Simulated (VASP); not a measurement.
# BN: Raman and infrared lines

Aim: the Raman spectrum of BN from finite differences. The cell has space group P6_3/mmc. The start is a cell from a database of measured crystal structures.

Method: PBE; plane waves and PAW (N, B), in the first sound run; inputs show where later runs differ, in VASP 6.6.1.

**Measured values to reproduce.**

For BN, hexagonal layered, AA' stacking (commercial high-purity powder, 300 K), “Anisotropic thermo-mechanical response of layered hexagonal boron nitride and black phosphorus: application as a simultaneous pressure and temperature sensor” (2023, arxiv:2307.07533) gives, by synchrotron powder XRD, Le Bail: lattice constant a (a at 300 K) 2.5069 ± 0.0002 Å [300 K value from polynomial fit to temperature-dependent data]; lattice constant c (c at 300 K) 6.6706 ± 0.0007 Å [300 K value from linear fit to temperature-dependent data].

For BN, hexagonal (h-BN) (floating-zone grown from Fe flux, natural isotopes, sample 1, average over spots, 295 K), “Growth of hexagonal BN crystals by traveling-solvent floating zone” (2024, arxiv:2412.17195) gives, by Raman spectroscopy, 532 nm, backscattering: Raman mode (E2g interlayer shear (low-energy) mode) 51.78 ± 0.09 cm⁻¹ [average over several measured spots on a flux-grown piece with macroscale flux inclusions …]; Raman mode (E2g intralayer (high-energy) mode) 1365.46 ± 0.04 cm⁻¹ [average over several measured spots on a flux-grown piece with macroscale flux inclusions …].

Most raw output is cut from this account.

The database entry behind the starting cell differs from later determinations by our own check (about 0.3 % short, minor phase), so it need not match the best structure at ambient conditions.

**1. The structure**

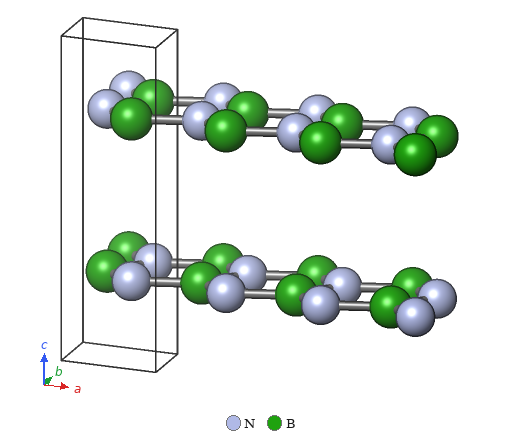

The cell as given, slightly off an axis (nitrogen light blue, boron green). 4×2×1 cells are drawn.

**2. Relaxation**

Cell and atoms are relaxed first, so that what follows belongs to a calculated equilibrium. The thresholds are tight because second derivatives come next.

Contents of INCAR:

```
SYSTEM = BN
PREC = Accurate
ENCUT = 520
EDIFF = 1E-08
NELM = 100
ISMEAR = 0
SIGMA = 0.01
LREAL = .FALSE.
ALGO = Normal
GGA = PE
NBANDS = 14
LWAVE = .FALSE.
LCHARG = .FALSE.
KPAR = 2
IBRION = 2
NSW = 60
ISIF = 3
EDIFFG = -0.001
```

Contents of POSCAR:

```
BN
1.0
    2.4982400000      0.0000000000      0.0000000000
   -1.2491200000      2.1635393048      0.0000000000
    0.0000000000      0.0000000000      6.6357000000
N B
2 2
Direct
    0.6666666667      0.3333333333      0.2500000000
    0.3333333333      0.6666666667      0.7500000000
    0.6666666667      0.3333333333      0.7500000000
    0.3333333333      0.6666666667      0.2500000000
```

Contents of KPOINTS:

```
Automatic mesh
0
Gamma
12 12 4
0 0 0
```

PAW data sets: N and B (PBE family, release 64).

The run is started by

```
> mpirun -np 2 vasp_std
```

It took 1.9 min on 2 MPI ranks of AMD EPYC 7R13 (Zen 3), shared host; peak memory 0.26 GiB; 3.4 min of CPU time.

After so large a change of volume the plane waves of the start cell no longer fit, so the final stress carries a basis-set error. The run keeps the 24 symmetry operations of its start, so it cannot find a distortion of lower symmetry.

The steps of the relaxation:

```csv
step,energy less that of the first step (eV),largest force (eV/Å),pressure (GPa),volume (Å³)
1,0.0000,0.0000,5.22,35.87
2,0.0171,0.0000,-6.74,37.40
3,-0.0101,0.0000,0.46,36.44
4,-0.0143,0.0000,0.41,36.70
5,-0.0246,0.0000,0.26,37.47
6,-0.0359,0.0000,-0.01,39.01
7,-0.0372,0.0000,-0.16,39.75
8,-0.0372,0.0000,-0.14,39.69
9,-0.0365,0.0000,1.14,39.51
10,-0.0372,0.0000,0.01,39.67
11,-0.0372,0.0000,0.01,39.67
12,-0.0372,0.0000,0.00,39.67
13,-0.0372,0.0000,0.00,39.69
```

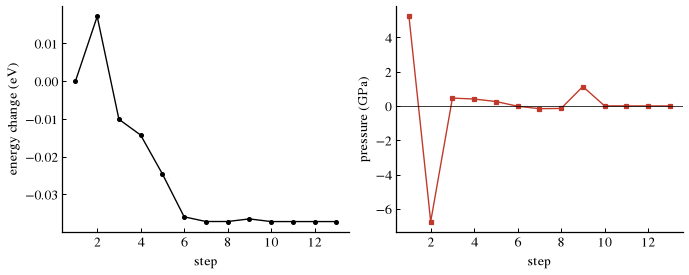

Energy and pressure along the relaxation.

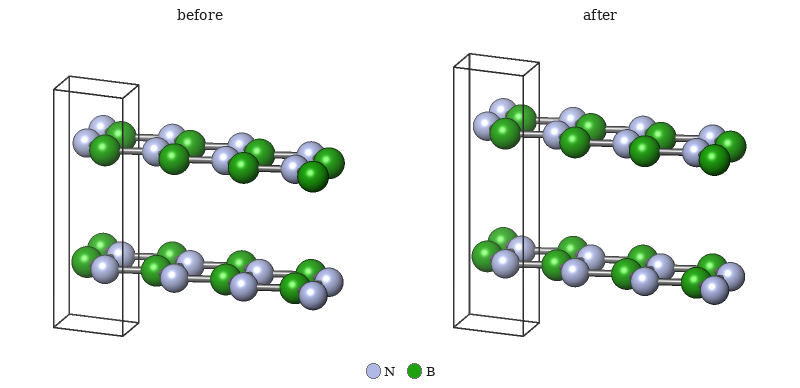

Before and after, at one scale.

```csv
"conventional cell, symmetrised",before,after,change
a (Å),2.498,2.513,+0.6 %
b (Å),2.498,2.513,+0.6 %
c (Å),6.636,7.260,+9.4 %
volume (Å³/atom),8.97,9.92,+10.7 %
```

Final coordinates:

```xyz
4
Lattice="2.5126 0.0000 0.0000 -1.2563 2.1760 0.0000 0.0000 0.0000 7.2601" Properties=species:S:1:pos:R:3 pbc="T T T"
N     1.2563    0.7253    1.8150
N     0.0000    1.4507    5.4451
B     1.2563    0.7253    5.4451
B     0.0000    1.4507    1.8150
```

This step gave:

```yaml
free_energy_toten: -35.18 eV
fermi_energy: 1.605 eV
pressure: 0.002462 GPa
```

The forces stay under 1e-4 eV/Å, and the volume now lies +10.7 % from that of the session's start.

**3. Relaxation**

The volume changed, so the plane-wave basis no longer fits the cell; a second relaxation starts from a basis rebuilt for the new cell, with the mesh that the input shows.

INCAR is that of step 2.

Contents of POSCAR:

```
BN
1.0
    2.5126014220      0.0000000000      0.0000000000
   -1.2563007110      2.1759766611      0.0000000000
    0.0000000000      0.0000000000      7.2601376747
N B
2 2
Direct
    0.6666666667      0.3333333333      0.2500000000
    0.3333333333      0.6666666667      0.7500000000
    0.6666666667      0.3333333333      0.7500000000
    0.3333333333      0.6666666667      0.2500000000
```

KPOINTS is that of step 2.

The run is started by

```
> mpirun -np 2 vasp_std
```

Elapsed: 3.2 min, on 2 MPI ranks; peak memory 0.27 GiB; 5.6 min of CPU time.

Relaxation path:

```csv
step,energy less that of the first step (eV),largest force (eV/Å),pressure (GPa),volume (Å³)
1,0.0000,0.0000,0.34,39.69
2,-0.0005,0.0000,0.13,39.81
3,-0.0015,0.0000,-0.49,40.18
4,-0.0017,0.0000,-1.69,40.90
5,-0.0019,0.0000,-1.24,40.63
6,-0.0020,0.0000,-1.23,40.64
7,-0.0022,0.0000,-1.19,40.68
8,-0.0026,0.0000,-1.12,40.76
9,-0.0034,0.0000,-0.98,40.93
10,-0.0046,0.0000,-0.70,41.26
11,-0.0057,0.0000,-0.15,41.91
12,-0.0057,0.0000,-0.08,42.00
13,-0.0057,0.0000,-0.11,41.97
14,-0.0057,0.0000,-0.06,41.94
15,-0.0057,0.0000,-0.03,41.92
16,-0.0057,0.0000,-0.02,41.92
17,-0.0057,0.0000,-0.02,41.92
18,-0.0057,0.0000,-0.03,41.92
19,-0.0057,0.0000,-0.03,41.92
20,-0.0057,0.0000,-0.02,41.92
21,-0.0057,0.0000,0.01,41.94
```

```csv
"conventional cell, symmetrised",before,after,change
a (Å),2.513,2.513,+0.0 %
b (Å),2.513,2.513,+0.0 %
c (Å),7.260,7.670,+5.6 %
volume (Å³/atom),9.92,10.48,+5.6 %
```

Final coordinates:

```
N B
1.0
     2.51273    0.00000    0.00000
    -1.25636    2.17609    0.00000
     0.00000    0.00000    7.66951
N B
2 2
Direct
  0.66667 0.33333 0.25000
  0.33333 0.66667 0.75000
  0.66667 0.33333 0.75000
  0.33333 0.66667 0.25000
```

This step gave:

```yaml
free_energy_toten: -35.19 eV
fermi_energy: 1.300 eV
pressure: 0.01054 GPa
```

The forces stay under 1e-4 eV/Å, and the volume now lies +16.9 % from that of the session's start.

**4. Modes at the zone centre**

IBRION = 8 with LEPSILON gives the zone-centre modes, the Born charges and the dielectric tensor by perturbation theory.

INCAR, as its differences from that of step 3:

```diff
@@ -14,5 +14,4 @@
 KPAR = 2
-IBRION = 2
-NSW = 60
-ISIF = 3
-EDIFFG = -0.001
+LEPSILON = .TRUE.
+IBRION = 8
+NSW = 1
```

Contents of POSCAR:

```
BN
1.0
    2.5127266371      0.0000000000      0.0000000000
   -1.2563633186      2.1760851006      0.0000000000
    0.0000000000      0.0000000000      7.6695127631
N B
2 2
Direct
    0.6666666667      0.3333333333      0.2500000000
    0.3333333333      0.6666666667      0.7500000000
    0.6666666667      0.3333333333      0.7500000000
    0.3333333333      0.6666666667      0.2500000000
```

Contents of KPOINTS:

```
Automatic mesh
0
Gamma
10 10 3
0 0 0
```

The run is started by

```
> mpirun -np 2 vasp_std
```

Run time: 3.8 min. Hardware: 2 MPI ranks; peak memory 0.55 GiB; 6.7 min of CPU time.

The gap is read on the k-mesh alone, so it is an upper bound where the band edges lie off the mesh. Energies printed during the response cycles are not total energies of the cell.

Numbers from this step:

```
pressure of the cell           : 0.1176 GPa
largest force of the cell      : 0 eV/Å
Fermi energy                   : 1.206 eV
gap on the k-mesh              : 4.535 eV
least direct gap on the k-mesh : 4.845 eV
```

Electronic dielectric tensor with local fields:

```
4.29 0.00 0.00
0.00 4.29 0.00
0.00 0.00 2.19
```

Ionic part of the static dielectric tensor:

```
1.57 0.00 0.00
0.00 1.57 0.00
0.00 0.00 0.20
```

Born effective charge (e), principal values of the symmetric part by kind of site:

```csv
atom,atoms with these values,low,middle,high,mean
N1,2,-2.71,-2.71,-0.55,-1.99
B3,2,0.55,2.71,2.71,1.99
```

In full for N1:

```
-2.71  0.00  0.00
 0.00 -2.71  0.00
 0.00  0.00 -0.55
```

Lines of the infrared spectrum (strongest = 100):

```csv
position (cm⁻¹),lines merged,"squared mode dipole, relative"
19,2,0.0
53,1,0.0
770,1,2.1
801,1,0.0
1341,2,100
1342,2,0.0
```

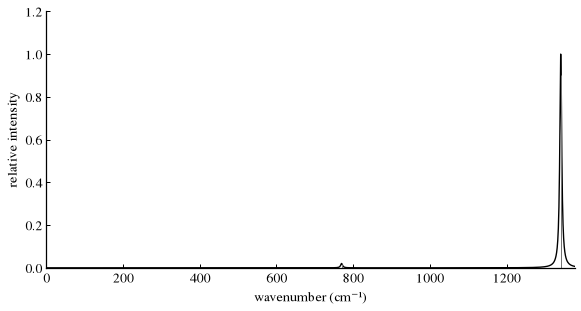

The infrared spectrum, broadened with Lorentzians of width 6 cm⁻¹; bars mark the lines.

Transverse limit, no LO-TO splitting. Modes at Γ, with each element's share of the kinetic energy:

```csv
mode,frequency (cm⁻¹),symmetry,IR,N %,B %
1,-0.1,acoustic,8.5e-9,56,44
2,-0.1,acoustic,8.5e-9,56,44
3,0.0,acoustic,3.4e-9,56,44
4,19.3,E2g,0,56,44
5,19.3,E2g,0,56,44
6,52.9,Bg,0,56,44
7,769.8,A2u,0.099,44,56
8,801.4,Bg,0,44,56
9,1341.4,E1u,2.4,44,56
10,1341.4,E1u,2.4,44,56
11,1342.0,E2g,0,44,56
12,1342.0,E2g,0,44,56
```

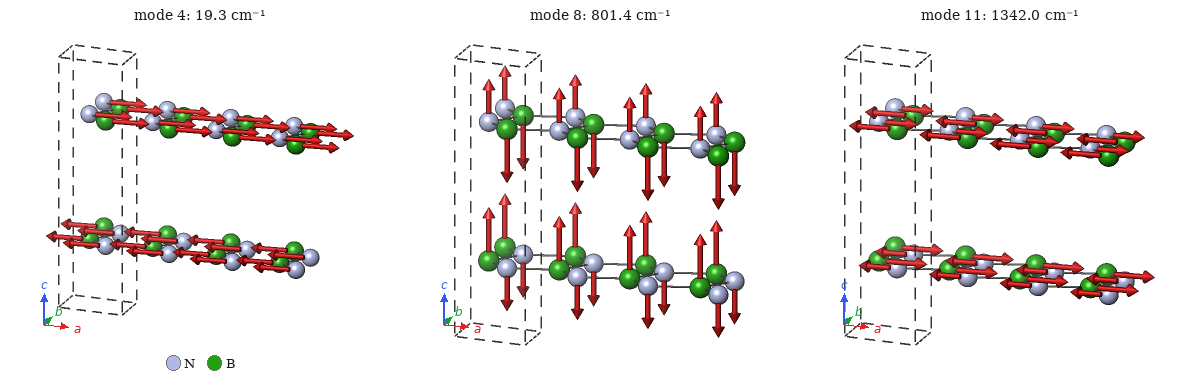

Displacement patterns of modes 4, 8 and 11 at Γ; arrows are exaggerated. 4×2×1 cells are drawn.

The mean electronic (clamped-ion) dielectric constant is 3.59. The three acoustic modes come out within 0.094 cm⁻¹ of zero.

**5. Dielectric tensor along a mode, mode (cm-1) 1341.99, amplitude 0.05**

This step: PBE, displaced atoms; plane waves and PAW (N, B) (VASP 6.6.1).

The atoms are moved both ways along each mode that the steps below name, by 0.05 amu^½ Å of its normal coordinate; the derivative of the dielectric tensor, times V/4π, is the Raman tensor. Where modes are degenerate one is taken, since partners share the powder averages.

INCAR, as its differences from that of step 4:

```diff
@@ -15,3 +15 @@
 LEPSILON = .TRUE.
-IBRION = 8
-NSW = 1
```

Contents of POSCAR:

```
BN
1.0
    2.5127266371      0.0000000000      0.0000000000
   -1.2563633186      2.1760851006      0.0000000000
    0.0000000000      0.0000000000      7.6695127631
N B
2 2
Direct
    0.6658132707      0.3305377304      0.2500000000
    0.3341867293      0.6694622696      0.7500000000
    0.6655610738      0.3297115656      0.7500000000
    0.3344389262      0.6702884344      0.2500000000
```

KPOINTS is that of step 4.

The run is started by

```
> mpirun -np 2 vasp_std
```

Wall time 4.1 min (2 MPI ranks); peak memory 0.53 GiB.

Numbers from this step:

```yaml
fermi_energy: 1.146 eV
pressure: 0.1842 GPa
gap_on_the_k_mesh: 4.442 eV
least_direct_gap_on_the_k_mesh: 4.814 eV
```

Electronic dielectric tensor with local fields:

```
4.23 0.01 0.00
0.01 4.35 0.00
0.00 0.00 2.19
```

Born effective charge (e), principal values of the symmetric part by kind of site:

```csv
atom,atoms with these values,low,middle,high,mean
N1,2,-2.77,-2.65,-0.55,-1.99
B3,2,0.55,2.65,2.77,1.99
```

In full for N1:

```
-2.66 -0.01  0.00
-0.01 -2.77  0.00
 0.00  0.00 -0.55
```

The principal values of the electronic dielectric tensor with local fields are 2.19, 4.23 and 4.35. Mean Born effective charge: N1 -1.99, B3 1.99 e.

**6. Dielectric tensor along a mode, mode (cm-1) 1341.99, amplitude -0.05**

The same response, for the next move.

INCAR is that of step 5.

Contents of POSCAR:

```
BN
1.0
    2.5127266371      0.0000000000      0.0000000000
   -1.2563633186      2.1760851006      0.0000000000
    0.0000000000      0.0000000000      7.6695127631
N B
2 2
Direct
    0.6675200627      0.3361289362      0.2500000000
    0.3324799373      0.6638710638      0.7500000000
    0.6677722596      0.3369551010      0.7500000000
    0.3322277404      0.6630448990      0.2500000000
```

KPOINTS is that of step 5.

The run is started by

```
> mpirun -np 2 vasp_std
```

Elapsed: 4.2 min, on 2 MPI ranks; peak memory 0.53 GiB.

Electronic dielectric tensor with local fields:

```
 4.35 -0.01  0.00
-0.01  4.23  0.00
 0.00  0.00  2.19
```

Between the two moves along the mode at 1342 cm⁻¹ the tensors differ most in xx: forward less backward gives -0.1189.

**7. Dielectric tensor along a mode, mode (cm-1) 801.36, amplitude 0.05**

INCAR is that of step 6.

Contents of POSCAR:

```
BN
1.0
    2.5127266371      0.0000000000      0.0000000000
   -1.2563633186      2.1760851006      0.0000000000
    0.0000000000      0.0000000000      7.6695127631
N B
2 2
Direct
    0.6666666667      0.3333333333      0.2491858535
    0.3333333333      0.6666666667      0.7508141465
    0.6666666667      0.3333333333      0.7489478712
    0.3333333333      0.6666666667      0.2510521288
```

KPOINTS is that of step 6.

The run is started by

```
> mpirun -np 2 vasp_std
```

Elapsed: 2.1 min, on 2 MPI ranks; peak memory 0.46 GiB.

Electronic dielectric tensor with local fields:

```
4.29 0.00 0.00
0.00 4.29 0.00
0.00 0.00 2.20
```

The principal values of the electronic dielectric tensor with local fields are 2.20, 4.29 and 4.29.

**8. Dielectric tensor along a mode, mode (cm-1) 801.36, amplitude -0.05**

INCAR is that of step 7.

Contents of POSCAR:

```
BN
1.0
    2.5127266371      0.0000000000      0.0000000000
   -1.2563633186      2.1760851006      0.0000000000
    0.0000000000      0.0000000000      7.6695127631
N B
2 2
Direct
    0.6666666667      0.3333333333      0.2508141465
    0.3333333333      0.6666666667      0.7491858535
    0.6666666667      0.3333333333      0.7510521288
    0.3333333333      0.6666666667      0.2489478712
```

KPOINTS is that of step 7.

The run is started by

```
> mpirun -np 2 vasp_std
```

Elapsed: 2 min, on 2 MPI ranks; peak memory 0.46 GiB.

The two moves along the mode at 801 cm⁻¹ give the same tensor, so the mode is Raman silent.

**9. Dielectric tensor along a mode, mode (cm-1) 52.87, amplitude 0.05**

INCAR is that of step 8.

Contents of POSCAR:

```
BN
1.0
    2.5127266371      0.0000000000      0.0000000000
   -1.2563633186      2.1760851006      0.0000000000
    0.0000000000      0.0000000000      7.6695127631
N B
2 2
Direct
    0.6666666667      0.3333333333      0.2509242920
    0.3333333333      0.6666666667      0.7490757080
    0.6666666667      0.3333333333      0.7490732506
    0.3333333333      0.6666666667      0.2509267494
```

KPOINTS is that of step 8.

The run is started by

```
> mpirun -np 2 vasp_std
```

Wall time 2 min (2 MPI ranks); peak memory 0.46 GiB; 3.5 min of CPU time.

**10. Dielectric tensor along a mode, mode (cm-1) 52.87, amplitude -0.05**

INCAR is that of step 9.

Contents of POSCAR:

```
BN
1.0
    2.5127266371      0.0000000000      0.0000000000
   -1.2563633186      2.1760851006      0.0000000000
    0.0000000000      0.0000000000      7.6695127631
N B
2 2
Direct
    0.6666666667      0.3333333333      0.2490757080
    0.3333333333      0.6666666667      0.7509242920
    0.6666666667      0.3333333333      0.7509267494
    0.3333333333      0.6666666667      0.2490732506
```

KPOINTS is that of step 9.

The run is started by

```
> mpirun -np 2 vasp_std
```

The job ended after 2 min (2 MPI ranks; peak memory 0.47 GiB).

The two moves along the mode at 53 cm⁻¹ give the same tensor, so the mode is Raman silent.

**11. Dielectric tensor along a mode, mode (cm-1) 19.33, amplitude 0.05**

INCAR is that of step 10.

Contents of POSCAR:

```
BN
1.0
    2.5127266371      0.0000000000      0.0000000000
   -1.2563633186      2.1760851006      0.0000000000
    0.0000000000      0.0000000000      7.6695127631
N B
2 2
Direct
    0.6676224424      0.3365114477      0.2500000000
    0.3323775576      0.6634885523      0.7500000000
    0.6657107254      0.3301546687      0.7500000000
    0.3342892746      0.6698453313      0.2500000000
```

KPOINTS is that of step 10.

The run is started by

```
> mpirun -np 2 vasp_std
```

It took 3.8 min on 2 MPI ranks; peak memory 0.53 GiB.

**12. Dielectric tensor along a mode, mode (cm-1) 19.33, amplitude -0.05**

INCAR is that of step 11.

Contents of POSCAR:

```
BN
1.0
    2.5127266371      0.0000000000      0.0000000000
   -1.2563633186      2.1760851006      0.0000000000
    0.0000000000      0.0000000000      7.6695127631
N B
2 2
Direct
    0.6657108910      0.3301552189      0.2500000000
    0.3342891090      0.6698447811      0.7500000000
    0.6676226080      0.3365119979      0.7500000000
    0.3323773920      0.6634880021      0.2500000000
```

KPOINTS is that of step 11.

The run is started by

```
> mpirun -np 2 vasp_std
```

It took 4 min on 2 MPI ranks; peak memory 0.53 GiB; 7.1 min of CPU time.

Electronic dielectric tensor with local fields:

```
4.29 0.00 0.00
0.00 4.29 0.00
0.00 0.00 2.19
```

Between the two moves along the mode at 19 cm⁻¹ the tensors differ most in xx: forward less backward gives -0.0003.

**13. Summary**

This step: Raman activities from finite differences of the dielectric tensor, PBE; plane waves and PAW (VASP 6.6.1).

No new run; the numbers come from the runs before.

Raman lines, with heights relative to the strongest:

```csv
position (cm⁻¹),lines merged,"powder activity 45 a^2 + 7 b^2, relative"
19,2,0.0
53,1,0.0
770,1,0.0
801,1,0.0
1341,2,0.0
1342,2,100
```

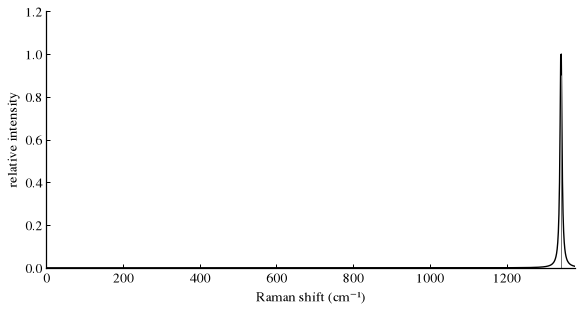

The Raman spectrum, broadened with Lorentzians of width 6 cm⁻¹; bars mark the lines.

Off resonance, transverse modes; infrared-active modes of a centrosymmetric cell are Raman-silent by symmetry and weren't displaced. Raman, by row:

```csv
frequency (cm⁻¹),mean derivative a (Å²/amu^0.5),anisotropy b² (Å^4/amu),activity (Å^4/amu),infrared strength (e²/amu)
1342,-0.001513,49.6,347.2,0
1342,-0.001513,49.6,347.2,0
1341,0,0,0,2.408
1341,0,0,0,2.408
801.4,0,0,0,0
769.8,0,0,0,0.09924
52.87,2.22e-5,1.11e-9,3.01e-8,0
19.33,-1.11e-5,2.80e-4,0.001962,0
19.33,-1.11e-5,2.80e-4,0.001962,0
```

**14. Outcome**

```yaml
raman_lines_above_2_of_the_strongest: 1342 cm⁻¹
```

In words: With degenerate and close partners summed, the strongest Raman line lies at 1342 cm⁻¹. Summed alike, the strongest infrared line lies at 1341 cm⁻¹. No mode is both Raman and infrared active. Activities are off resonance and without the thermal factor, and their mesh wasn't tested for convergence. Not tabulated here, as repeats of values shown or as unfit to read for their mesh, reference level or band range: gaps (relaxation).

Computed beside measured:

| quantity | measured | PBE |
| --- | --- | --- |
| lattice constant a (Å) | 2.5069 | 2.513 (+0.2 %) |
| lattice constant c (Å) | 6.6706 | 7.670 (+15.0 %) |
| Raman mode, E2g interlayer shear … (cm⁻¹) | 51.78 | 19 (-62.7 %) |
| Raman mode, E2g intralayer … (cm⁻¹) | 1365.46 | 1342 (-1.7 %) |

Measured values from arxiv:2307.07533 (2023) and arxiv:2412.17195 (2024).

Verdict: The lattice constant a is off by +0.2 %: good agreement. The lattice constant c is off by +15.0 %: a clear miss. The Raman mode is off by -62.7 %: a clear miss. The Raman mode is off by -1.7 %: good agreement. The grades are ours: good and fair within 0.7 and 1.5 % for the lattice constant a, 0.8 and 2 % for the lattice constant c and 3 and 7 % for the Raman mode. Zero-point motion and thermal expansion (measured at up to 300 K) are not in the computed lattice constants and Raman mode.

**A fault in the set-up: too low a cutoff for a relaxation of the cell**

The cell relaxation of BN at PBE with a starting volume of 9.92 Å³ an atom has ENCUT = 520 eV. The stress converges more slowly with the cutoff than energy differences do. VASP takes it at a fixed set of plane waves, and what an incomplete set leaves out, the Pulay stress, makes the pressure too low and a relaxed cell too small. VASP doesn't warn of that. A relaxation also keeps the plane waves of its starting cell, so it has to be started again from its end until the cell no longer changes.

Below, "first run" is the cell relaxation of BN at PBE with a starting volume of 9.92 Å³ an atom. The reruns start where that run ended, with tighter thresholds, first at the same cutoff and then with the cutoff raised. Each is started again from its own end until its cell changes by under 0.1 %. Changes from the first run's INCAR to the rerun's:

```diff
-ENCUT = 520
+ENCUT = 1200
-EDIFF = 1E-08
+EDIFF = 1E-09
-KPAR = 2
+KPAR = 8
-NSW = 60
+NSW = 80
-EDIFFG = -0.001
+EDIFFG = -5E-04
+NELMIN = 8
```

KPAR sets how the ranks divide the work, and VASP may round the number of bands up to suit it. Started by `mpirun -np 8 vasp_std`, the last run ends with:

```text
DAV:  15    -0.352215403720E+02   -0.63180E-08   -0.86640E-09  2106   0.118E-03    0.252E-04
DAV:  16    -0.352215403751E+02   -0.30591E-08   -0.85765E-10  1446   0.306E-04    0.234E-05
DAV:  17    -0.352215403759E+02   -0.85197E-09   -0.26795E-10  1314   0.162E-04
   1 F= -.35221540E+02 E0= -.35221540E+02  d E =-.352215E+02
 curvature:   0.00 expect dE= 0.000E+00 dE for cont linesearch  0.000E+00
 trial: gam= 0.00000 g(F)=  0.413E-47 g(S)=  0.297E-07 ort = 0.000E+00 (trialstep = 0.100E+01)
 search vector abs. value=  0.298E-07
 reached required accuracy - stopping structural energy minimisation
```

The runs side by side (lattice constants are those of the conventional cell):

| run | EDIFF (eV) | EDIFFG | ENCUT (eV) | largest stress left (GPa) | volume (Å³/atom) | lattice constant a (Å) | lattice constant c (Å) | wall time |
| --- | --- | --- | --- | --- | --- | --- | --- | --- |
| first run | 1e-08 | -0.001 | 520 | 0.014 | 10.484 | 2.513 | 7.670 | 3.2 min on 2 ranks |
| the same again | 1e-08 | -0.001 | 520 | 0.014 | 10.484 | 2.513 | 7.670 | 2.1 min on 2 ranks |
| test | 1e-09 | -0.0005 | 520 | 0.002 | 11.066 | 2.513 | 8.095 | 6.2 min on 4 ranks, 5 runs |
| test | 1e-09 | -0.0005 | 730 | 0.007 | 10.862 | 2.513 | 7.947 | 5.4 min on 4 ranks, 3 runs |
| test | 1e-09 | -0.0005 | 940 | 0.003 | 11.572 | 2.513 | 8.463 | 8.1 min on 8 ranks, 3 runs |
| rerun | 1e-09 | -0.0005 | 1200 | 0.004 | 11.561 | 2.513 | 8.455 | 6.9 min on 8 ranks, 2 runs |

The last two rows agree within 0.008 Å and 0.011 Å³/atom, so the tabulated values have converged to about that. The first run was on 2 MPI ranks of AMD EPYC 7R13 (Zen 3), shared host. The later ones used another build of VASP 6.6.1, on AMD EPYC (Zen 3 and Zen 4) in virtual machines on shared hosts, so their times compare only roughly.

The volume goes from 10.484 to 11.561 Å³/atom (+10.3 %) and the lattice constant c goes from 7.670 to 8.455 Å (+10.2 %). The tighter thresholds and fresh starts alone take the lattice constant c to 8.095 Å, and the higher cutoff from there to 8.455 Å. These values replace that run's, also where it is compared with anything else. Any other relaxation in this study with the same settings may be off in the same way. Other numbers and conclusions above that rest on the first settings weren't redone in this section, and may shift too. Plain PBE lacks the dispersion that binds these layers, so converging the run only takes c further from the measured value.

[Lines on the potential files, build, host, timing and source positions are cut from VASP's logs without a mark.]

[Logs are printed without paths, hosts, clocks, repeated set-up lines and the standing remarks that a program may print on its own settings, such as how far it seeks lower states.]

[Hosts, paths, dates, database ids (printed as entryN), source tags and the programs' standing remarks are cut or masked in the printed files.]
